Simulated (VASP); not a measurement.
# Which magnetic order does VSi2 take?, part 2 of 4

Aim: compare collinear orders of VSi2. The start is a cell from a database of measured crystal structures.

VASP 6.6.1, plane waves and PAW; the level of theory is named at each step.

Still holding for the runs below: The magnetic state follows from one typed start and may not be the lowest. The k-mesh is coarse for a metal. A U on the itinerant d states of such a compound is hard to justify; it moves the bands at the Fermi level and favours large moments.

So far: Starting point; Magnetic order, start order fm, signs ++++++.

## 2. Magnetic order, start order fm, signs ++++++ (continued)

Level of this step: PBEsol, DFT+U (V d 3 eV), spin-polarised, from parallel moments; plane waves and PAW (V, Si) (VASP).

Spin moment in the PAW sphere by atom:

| atom | spin moment in the PAW sphere (μB) |
| --- | --- |
| V1 | 0.672 |
| V2 | 0.672 |
| V3 | 0.674 |
| V4 | 0.674 |
| V5 | 0.674 |
| V6 | 0.674 |
| Si7 | -0.038 |
| Si8 | -0.038 |
| Si9 | -0.037 |
| Si10 | -0.037 |
| Si11 | -0.037 |
| Si12 | -0.037 |
| Si13 | -0.038 |
| Si14 | -0.038 |
| Si15 | -0.037 |
| Si16 | -0.037 |
| Si17 | -0.037 |
| Si18 | -0.037 |

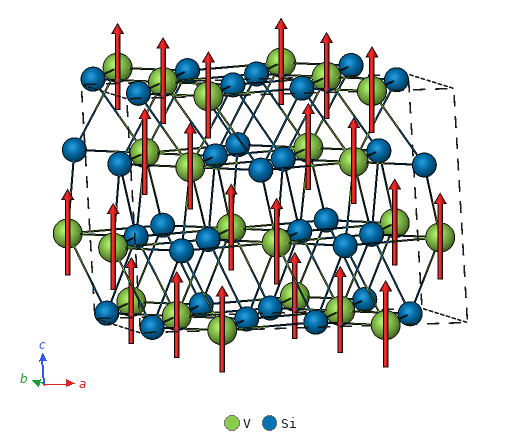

Spin moment in the PAW sphere as arrows, the longest 0.674 μB. Up and down stand for the sign. Arrows give size and sign along the axis of quantisation, drawn up and down the page. 1×2×1 cells are drawn. Some periodic images of atoms are drawn too.

Force by atom:

| atom | x (eV/Å) | y (eV/Å) | z (eV/Å) | size |
| --- | --- | --- | --- | --- |
| V1 | 0.0000 | 0.0000 | 0.0000 | 0.0000 |
| V2 | 0.0000 | 0.0000 | 0.0000 | 0.0000 |
| V3 | 0.0000 | 0.0000 | 0.0465 | 0.0465 |
| V4 | 0.0000 | 0.0000 | 0.0465 | 0.0465 |
| V5 | 0.0000 | 0.0000 | -0.0465 | 0.0465 |
| V6 | 0.0000 | 0.0000 | -0.0465 | 0.0465 |
| Si7 | 0.0768 | 0.0443 | 0.0000 | 0.0887 |
| Si8 | 0.0768 | 0.0443 | 0.0000 | 0.0887 |
| Si9 | 0.0853 | -0.0500 | 0.0007 | 0.0989 |
| Si10 | 0.0853 | -0.0500 | 0.0007 | 0.0989 |
| Si11 | 0.0006 | -0.0989 | -0.0007 | 0.0989 |
| Si12 | 0.0006 | -0.0989 | -0.0007 | 0.0989 |
| Si13 | -0.0768 | -0.0443 | 0.0000 | 0.0887 |
| Si14 | -0.0768 | -0.0443 | 0.0000 | 0.0887 |
| Si15 | -0.0853 | 0.0500 | 0.0007 | 0.0989 |
| Si16 | -0.0853 | 0.0500 | 0.0007 | 0.0989 |
| Si17 | -0.0006 | 0.0989 | -0.0007 | 0.0989 |
| Si18 | -0.0006 | 0.0989 | -0.0007 | 0.0989 |

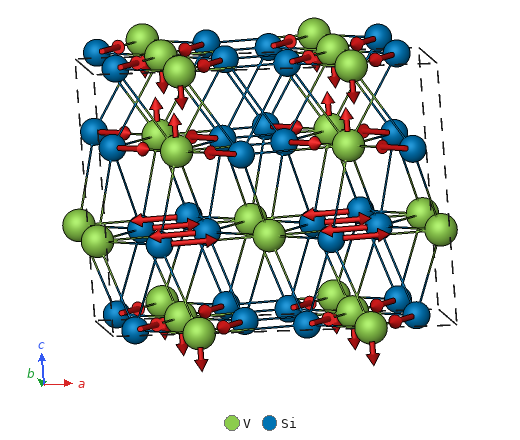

Force as arrows, the longest 0.0989 eV/Å. 1×2×1 cells are drawn. Some periodic images of atoms are drawn too.

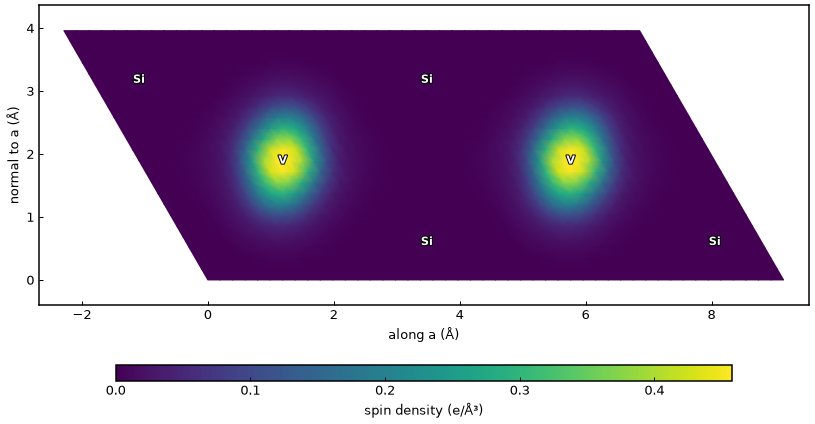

Spin density in the ab plane at fractional z = 0.000, with atoms of V and Si within 0.2 Å of it. The map starts off the cell's origin, so that atoms lie inside it.

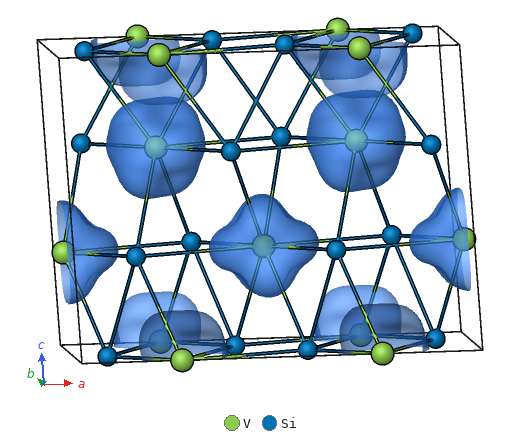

Surface of spin density = 0.034 e/Å³, which holds about 70 % of the integral of its size.

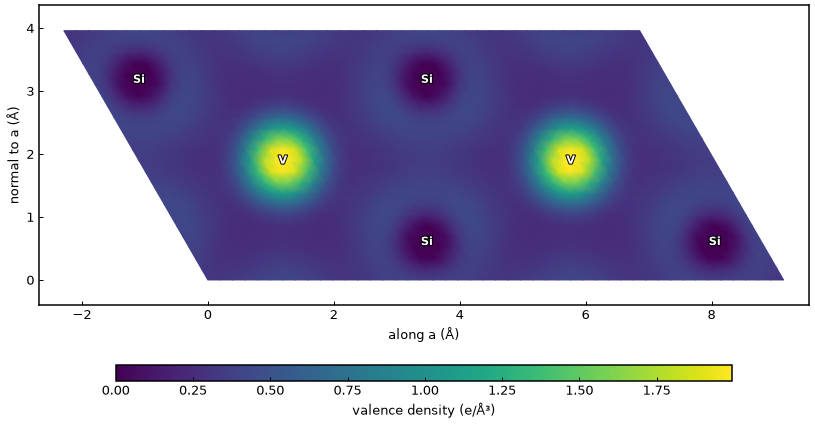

Valence density in the ab plane at fractional z = 0.000, with atoms of V and Si within 0.2 Å of it. It is the smooth field of the valence electrons, not physical close to the nuclei. The map starts off the cell's origin, so that atoms lie inside it.

The largest moment at the end is 0.67 μB, and the cell's total moment is 3.36 μB.

## 3. Magnetic order, start order AFM 1, signs +-+-+-

This step: PBEsol, DFT+U (V d 3 eV), spin-polarised, from moments of both signs; plane waves and PAW (V, Si) (VASP 6.6.1).

INCAR

```
SYSTEM = VSi2
PREC = Normal
ENCUT = 350
EDIFF = 1E-06
NELM = 150
ISMEAR = 0
SIGMA = 0.05
LREAL = Auto
ALGO = Normal
GGA = PS
NBANDS = 63
ISPIN = 2
MAGMOM = 2 -2 2 -2 2 -2 0 0 0 0 0 0 0 0 0 0 0 0
LDAU = .TRUE.
LDAUTYPE = 2
LDAUL = 2 -1
LDAUU = 3 0
LDAUJ = 0 0
LDAUPRINT = 1
LASPH = .TRUE.
LMAXMIX = 4
LORBIT = 11
LWAVE = .FALSE.
LCHARG = .TRUE.
KPAR = 2
AMIX = 0.2
BMIX = 1E-04
AMIX_MAG = 0.8
BMIX_MAG = 1E-04
```

POSCAR

```
VSi2
1.0
    9.1452000000      0.0000000000      0.0000000000
   -2.2863000000      3.9599877613      0.0000000000
    0.0000000000      0.0000000000      6.3744000000
V Si
6 12
Direct
    0.0000000000      0.5000000000      0.3333333333
    0.5000000000      0.5000000000      0.3333333333
    0.2500000000      0.5000000000      0.6666666667
    0.7500000000      0.5000000000      0.6666666667
    0.2500000000      0.0000000000      0.0000000000
    0.7500000000      0.0000000000      0.0000000000
    0.1626000000      0.1626000000      0.3333333333
    0.6626000000      0.1626000000      0.3333333333
    0.0813000000      0.8374000000      0.6666666667
    0.5813000000      0.8374000000      0.6666666667
    0.4187000000      0.6748000000      0.0000000000
    0.9187000000      0.6748000000      0.0000000000
    0.3374000000      0.8374000000      0.3333333333
    0.8374000000      0.8374000000      0.3333333333
    0.4187000000      0.1626000000      0.6666666667
    0.9187000000      0.1626000000      0.6666666667
    0.0813000000      0.3252000000      0.0000000000
    0.5813000000      0.3252000000      0.0000000000
```

KPOINTS

```
Automatic mesh
0
Gamma
4 4 3
0 0 0
```

The projector-augmented-wave data sets are V and Si (PBE family, release 64).

Run with:

```sh
$ mpirun -np 2 vasp_std
```

The log of the run:

```text
[banner, memory and clock lines left out]
running    2 mpi-ranks, on    1 nodes
[...]
[... a notice as in an earlier step ...]

 LDA part: xc-table for (Slater+PW92), standard interpolation
 POSCAR, INCAR and KPOINTS ok, starting setup
[...]
entering main loop
       N       E                     dE             d eps       ncg     rms          rms(c)
DAV:   1     0.458270213412E+03    0.45827E+03   -0.19621E+04  5292   0.881E+02
DAV:   2    -0.544350929209E+02   -0.51271E+03   -0.48029E+03  5292   0.271E+02
DAV:   3    -0.126489157354E+03   -0.72054E+02   -0.66095E+02  7392   0.961E+01
DAV:   4    -0.131243063861E+03   -0.47539E+01   -0.45988E+01  8760   0.326E+01
[...]
DAV:  80    -0.115925230162E+03    0.13123E-03   -0.62219E-05  8936   0.439E-02    0.294E-01
DAV:  81    -0.115926849313E+03   -0.16192E-02   -0.91187E-03 10273   0.593E-01    0.281E-01
DAV:  82    -0.115926928644E+03   -0.79331E-04   -0.48910E-04  6792   0.109E-01    0.288E-01
 hard stop encountered!  aborting job ...
|                                                                             |
|           W    W    AA    RRRRR   N    N  II  N    N   GGGG   !!!           |
|           W    W   A  A   R    R  NN   N  II  NN   N  G    G  !!!           |
|           W    W  A    A  R    R  N N  N  II  N N  N  G       !!!           |
|           W WW W  AAAAAA  RRRRR   N  N N  II  N  N N  G  GGG   !            |
|           WW  WW  A    A  R   R   N   NN  II  N   NN  G    G                |
|           W    W  A    A  R    R  N    N  II  N    N   GGGG   !!!           |
|                                                                             |
|     The electronic self-consistency was not achieved in the given           |
|     number of steps (NELM). The forces and other quantities evaluated       |
|     might not be reliable so examine the results carefully. If you find     |
|     spurious results, we suggest increasing NELM, if you were close to      |
|     convergence or switching to a different ALGO or adjusting the           |
|     density mixing parameters otherwise.                                    |
|                                                                             |

 soft stop encountered!  aborting job ...
   1 F= -.11592693E+03 E0= -.11592084E+03  d E =-.121673E-01  mag=     0.0000
 deleting file STOPCAR
```

Run time: 20 min. Hardware: 2 MPI ranks of AMD EPYC 7R43, shared host; peak memory 0.64 GiB.

The run was stopped at its time limit, and its numbers are not used.

## 4. Magnetic order, start order AFM 2, signs +++---

INCAR: that of step 3 with these lines changed.

```diff
@@ -12,3 +12,3 @@
 ISPIN = 2
-MAGMOM = 2 -2 2 -2 2 -2 0 0 0 0 0 0 0 0 0 0 0 0
+MAGMOM = 2 2 2 -2 -2 -2 0 0 0 0 0 0 0 0 0 0 0 0
 LDAU = .TRUE.
@@ -23,3 +23,3 @@
 LWAVE = .FALSE.
-LCHARG = .TRUE.
+LCHARG = .FALSE.
 KPAR = 2
```

POSCAR is that of step 3.

KPOINTS is that of step 3.

Run with:

```sh
$ mpirun -np 2 vasp_std
```

The log of the run:

```text
[... set-up lines as in an earlier step ...]
 entering main loop
       N       E                     dE             d eps       ncg     rms          rms(c)
DAV:   1     0.458001968617E+03    0.45800E+03   -0.19638E+04  5040   0.880E+02
DAV:   2    -0.544807400844E+02   -0.51248E+03   -0.48022E+03  5040   0.272E+02
DAV:   3    -0.126608644825E+03   -0.72128E+02   -0.66059E+02  7141   0.963E+01
DAV:   4    -0.131383697435E+03   -0.47751E+01   -0.46141E+01  8312   0.327E+01
[...]
DAV:  42    -0.115907283203E+03   -0.63109E-04   -0.58936E-04  7592   0.136E-01    0.118E-01
DAV:  43    -0.115907284748E+03   -0.15456E-05   -0.40651E-05  6137   0.354E-02    0.127E-01
DAV:  44    -0.115907285452E+03   -0.70397E-06   -0.42526E-06  5912   0.169E-02
   1 F= -.11590729E+03 E0= -.11590322E+03  d E =-.812839E-02  mag=    -0.3664
```

Elapsed: 13 min, on 2 MPI ranks; peak memory 0.63 GiB.

OUTCAR, selected parts (step 4):

```text
  Total       -2.0103361     -2.2575702     -0.9646568     -0.0569070      0.0000000      0.0000000
  in kB      -13.9525275    -15.6684301     -6.6950996     -0.3949574      0.0000000      0.0000000
  external PRESSURE =     -12.1053524 kB  Pullay stress =       0.0000000 kB

 POSITION                                       TOTAL-FORCE (eV/Angst)
 -----------------------------------------------------------------------------------
     -1.14315      1.97999      2.12480         0.051384      0.053677      0.039437
      3.42945      1.97999      2.12480        -0.051384     -0.053677      0.039437
      1.14315      1.97999      4.24960         0.000000      0.000000     -0.009201
      5.71575      1.97999      4.24960         0.000000      0.000000     -0.064789
      2.28630      0.00000      0.00000         0.000000      0.000000     -0.022943
      6.85890      0.00000      0.00000        -0.000000      0.000000      0.031738
      1.11526      0.64389      2.12480        -0.023315      0.026032     -0.030647
      5.68786      0.64389      2.12480         0.019464      0.045582      0.012641
     -1.17104      3.31609      4.24960        -0.006867     -0.051102     -0.006301
      3.40156      3.31609      4.24960         0.145829      0.044647     -0.010485
      2.28630      2.67220      0.00000        -0.016369      0.010729      0.023470
      6.85890      2.67220      0.00000        -0.095149     -0.042739      0.004483
      1.17104      3.31609      2.12480         0.023315     -0.026032     -0.030647
      5.74364      3.31609      2.12480        -0.019464     -0.045582      0.012641
[...]
-----------------------------------------------------------------------------------
    total drift:                                0.000000      0.000000     -0.000450

  FREE ENERGIE OF THE ION-ELECTRON SYSTEM (eV)
  ---------------------------------------------------
  free  energy   TOTEN  =      -115.9072854521 eV

  energy  without entropy=     -115.8991570658  energy(sigma->0) =     -115.90322126

 magnetization (x)
# of ion       s       p       d       tot
------------------------------------------
    1        0.009   0.015   0.601   0.626
    2        0.009   0.015   0.601   0.626
    3        0.005   0.007   0.326   0.337
    4       -0.006  -0.009  -0.545  -0.560
    5       -0.007  -0.014  -0.521  -0.542
    6       -0.011  -0.018  -0.920  -0.949
    7       -0.001  -0.006   0.000  -0.007
    8        0.002   0.002   0.000   0.004
    9       -0.001  -0.004   0.000  -0.004
   10        0.004   0.009   0.000   0.013
   11        0.000   0.000   0.000   0.001
   12        0.004   0.013   0.000   0.017
   13       -0.001  -0.006   0.000  -0.007
[...]
--------------------------------------------------
tot          0.013   0.025  -0.456  -0.418

[... 1 part as in an earlier step ...]

[... 2 further parts left out ...]
[key lines of the parts left out:]
E-fermi :   9.9836
```

Spin moment in the PAW sphere by atom:

| atom | spin moment in the PAW sphere (μB) |
| --- | --- |
| V1 | 0.626 |
| V2 | 0.626 |
| V3 | 0.337 |
| V4 | -0.560 |
| V5 | -0.542 |
| V6 | -0.949 |
| Si7 | -0.007 |
| Si8 | 0.004 |
| Si9 | -0.004 |
| Si10 | 0.013 |
| Si11 | 0.001 |
| Si12 | 0.017 |
| Si13 | -0.007 |
| Si14 | 0.004 |
| Si15 | -0.004 |
| Si16 | 0.013 |
| Si17 | 0.001 |
| Si18 | 0.017 |

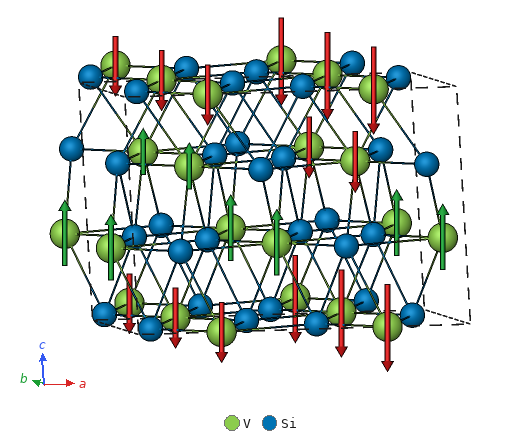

Spin moment in the PAW sphere as arrows, the longest 0.949 μB. Up and down stand for the sign. Arrows give size and sign along the axis of quantisation, drawn up and down the page. Each arrow also spans its atom, so small moments look longer than they are. The two directions have two colours. 1×2×1 cells are drawn. Some periodic images of atoms are drawn too.

The total moment is the log's last value; OUTCAR's line is one cycle older.

The largest moment at the end is 0.95 μB, and the cell's total moment is -0.37 μB.

## 5. Magnetic order, start order AFM 3, signs +-+--+

INCAR: that of step 4 with these lines changed.

```diff
@@ -12,3 +12,3 @@
 ISPIN = 2
-MAGMOM = 2 2 2 -2 -2 -2 0 0 0 0 0 0 0 0 0 0 0 0
+MAGMOM = 2 -2 2 -2 -2 2 0 0 0 0 0 0 0 0 0 0 0 0
 LDAU = .TRUE.
```

POSCAR is that of step 4.

KPOINTS is that of step 4.

Run with:

```sh
$ mpirun -np 2 vasp_std
```

The log of the run:

```text
[... set-up lines as in an earlier step ...]
 entering main loop
       N       E                     dE             d eps       ncg     rms          rms(c)
DAV:   1     0.460127237688E+03    0.46013E+03   -0.19694E+04  5292   0.882E+02
DAV:   2    -0.538503545050E+02   -0.51398E+03   -0.48149E+03  5292   0.271E+02
DAV:   3    -0.126694564191E+03   -0.72844E+02   -0.66656E+02  7528   0.960E+01
DAV:   4    -0.131390516434E+03   -0.46960E+01   -0.45395E+01  8736   0.324E+01
[...]
DAV:  25    -0.115929298073E+03   -0.58362E-05   -0.43548E-05  6704   0.389E-02    0.812E-03
DAV:  26    -0.115929299609E+03   -0.15361E-05   -0.85685E-06  7664   0.158E-02    0.692E-03
DAV:  27    -0.115929300292E+03   -0.68245E-06   -0.64424E-06  6776   0.118E-02
   1 F= -.11592930E+03 E0= -.11592341E+03  d E =-.117739E-01  mag=     0.0000
```

The job ended after 9.9 min (2 MPI ranks; peak memory 0.63 GiB; 19 min of CPU time).

Parts of OUTCAR (step 5):

```text
  Total       -1.9125227     -2.4218839     -0.8852340      0.4411197     -0.0002427     -0.0004207
  in kB      -13.2736640    -16.8088320     -6.1438740      3.0615453     -0.0016845     -0.0029197
  external PRESSURE =     -12.0754567 kB  Pullay stress =       0.0000000 kB

 POSITION                                       TOTAL-FORCE (eV/Angst)
 -----------------------------------------------------------------------------------
     -1.14315      1.97999      2.12480         0.000052     -0.000090      0.000000
      3.42945      1.97999      2.12480         0.000052     -0.000090      0.000000
      1.14315      1.97999      4.24960        -0.000133     -0.000016      0.108038
      5.71575      1.97999      4.24960        -0.000133     -0.000016      0.108038
      2.28630      0.00000      0.00000         0.000080      0.000107     -0.108038
      6.85890      0.00000      0.00000         0.000080      0.000107     -0.108038
      1.11526      0.64389      2.12480        -0.006941     -0.003980     -0.000036
      5.68786      0.64389      2.12480        -0.006941     -0.003980     -0.000036
     -1.17104      3.31609      4.24960         0.047426     -0.044014      0.147035
      3.40156      3.31609      4.24960         0.047426     -0.044014      0.147035
      2.28630      2.67220      0.00000         0.014405     -0.063079     -0.147035
      6.85890      2.67220      0.00000         0.014405     -0.063079     -0.147035
      1.17104      3.31609      2.12480         0.006917      0.004021      0.000036
      5.74364      3.31609      2.12480         0.006917      0.004021      0.000036
[...]
-----------------------------------------------------------------------------------
    total drift:                               -0.000031      0.000054      0.000003

  FREE ENERGIE OF THE ION-ELECTRON SYSTEM (eV)
  ---------------------------------------------------
  free  energy   TOTEN  =      -115.9293002918 eV

  energy  without entropy=     -115.9175263800  energy(sigma->0) =     -115.92341334

 magnetization (x)
# of ion       s       p       d       tot
------------------------------------------
    1        0.014   0.025   1.178   1.217
    2       -0.014  -0.025  -1.178  -1.217
    3        0.000   0.000   0.001   0.001
    4       -0.000  -0.000  -0.001  -0.001
    5       -0.000  -0.000  -0.001  -0.001
    6        0.000   0.000   0.001   0.001
    7       -0.003  -0.005   0.000  -0.008
    8        0.003   0.005   0.000   0.008
    9       -0.005  -0.011   0.000  -0.016
   10        0.005   0.011   0.000   0.016
   11        0.005   0.011   0.000   0.016
   12       -0.005  -0.011   0.000  -0.016
   13        0.003   0.005   0.000   0.008
[...]
--------------------------------------------------
tot          0.000   0.000   0.000   0.000

[... 1 part as in an earlier step ...]

[... 2 further parts left out ...]
[key lines of the parts left out:]
E-fermi :   9.9140
```

The largest moment at the end is 1.22 μB, and the cell's total moment is 0.00 μB.

## 6. Magnetic order, start order ferri 4, signs ++++--

INCAR: that of step 5 with these lines changed.

```diff
@@ -12,3 +12,3 @@
 ISPIN = 2
-MAGMOM = 2 -2 2 -2 -2 2 0 0 0 0 0 0 0 0 0 0 0 0
+MAGMOM = 2 2 2 2 -2 -2 0 0 0 0 0 0 0 0 0 0 0 0
 LDAU = .TRUE.
```

POSCAR is that of step 5.

KPOINTS is that of step 5.

Run with:

```sh
$ mpirun -np 2 vasp_std
```

The log of the run:

```text
[... set-up lines as in an earlier step ...]
 entering main loop
       N       E                     dE             d eps       ncg     rms          rms(c)
DAV:   1     0.458168903988E+03    0.45817E+03   -0.19672E+04  5040   0.880E+02
DAV:   2    -0.543897383061E+02   -0.51256E+03   -0.48078E+03  5040   0.272E+02
DAV:   3    -0.126673938470E+03   -0.72284E+02   -0.66285E+02  7135   0.960E+01
DAV:   4    -0.131398939836E+03   -0.47250E+01   -0.45712E+01  8376   0.324E+01
[...]
DAV:  66    -0.115918169135E+03    0.40477E-03   -0.14287E-03  8696   0.226E-01    0.972E-01
DAV:  67    -0.115918049965E+03    0.11917E-03   -0.39346E-04  8288   0.113E-01    0.987E-01
DAV:  68    -0.115918056615E+03   -0.66503E-05   -0.58812E-05  6513   0.621E-02    0.994E-01
 hard stop encountered!  aborting job ...
 [... a notice as in an earlier step ...]

 soft stop encountered!  aborting job ...
   1 F= -.11591806E+03 E0= -.11591302E+03  d E =-.100749E-01  mag=     1.6778
 deleting file STOPCAR
```

Elapsed: 20 min, on 2 MPI ranks; peak memory 0.63 GiB.

The run was stopped at its time limit, and its numbers are not used.

## Getting the failed run to converge

The single point in step 6 didn't reach self-consistency before its time ran out. Late in its longest cycle it stood at:

```text
DAV:  66    -0.115918169135E+03    0.40477E-03   -0.14287E-03  8696   0.226E-01    0.972E-01
DAV:  67    -0.115918049965E+03    0.11917E-03   -0.39346E-04  8288   0.113E-01    0.987E-01
DAV:  68    -0.115918056615E+03   -0.66503E-05   -0.58812E-05  6513   0.621E-02    0.994E-01
```

The new tries, beside the failed run:

| run | outcome | wall time |
| --- | --- | --- |
| first run | out of time | 20 min |
| the same settings | not converged after 150 cycles | 6.6 min |
| more electronic steps | converged after 213 cycles | 9.3 min |

The first run was on 2 MPI ranks of AMD EPYC 7R43 (Zen 3), shared host. The new runs used another build of VASP 6.6.1, on 8 MPI ranks of AMD EPYC (Zen 4) in a virtual machine, shared host. The input that worked differs from the first in these lines:

```diff
-NELM = 150
+NELM = 400
-KPAR = 2
+KPAR = 8
```

KPAR shares the k points among the ranks. Started by `mpirun -np 8 vasp_std`, it ends with:

```text
DAV: 211    -0.115912389506E+03    0.18194E-02   -0.11632E-03  9456   0.217E-01    0.330E-01
DAV: 212    -0.115912280827E+03    0.10868E-03   -0.10442E-04  7761   0.521E-02    0.330E-01
DAV: 213    -0.115912280501E+03    0.32590E-06   -0.35585E-06  5921   0.126E-02
   1 F= -.11591228E+03 E0= -.11590741E+03  d E =-.974930E-02  mag=     1.2636
```

Among its results: energy -115.9074 eV; no gap; pressure -1.31 GPa; moment of the cell 1.264 μB. It met EDIFF with the density's residual, rms(c), still at 0.033, so the density is only roughly settled. The atoms that started with a large moment end with +0.64, +0.64, +0.65, +0.65, -0.50 and -0.50 μB. A cycle that is hard to converge can have several self-consistent states close together, and this doesn't show that it found the lowest.

[end of part 2 of 4]

[Lines on the potential files, build, host, timing and source positions are cut from VASP's logs without a mark.]

[Logs are printed without paths, hosts, clocks, repeated set-up lines and the standing remarks that a program may print on its own settings, such as how far it seeks lower states.]

[Hosts, paths, dates, database ids (printed as entryN), source tags and the programs' standing remarks are cut or masked in the printed files.]

[Runs that stopped without an error message from VASP are left out.]

[In band tables of VASP the shares of atoms and orbitals are scaled to a sum of 1 inside the atoms' spheres.]
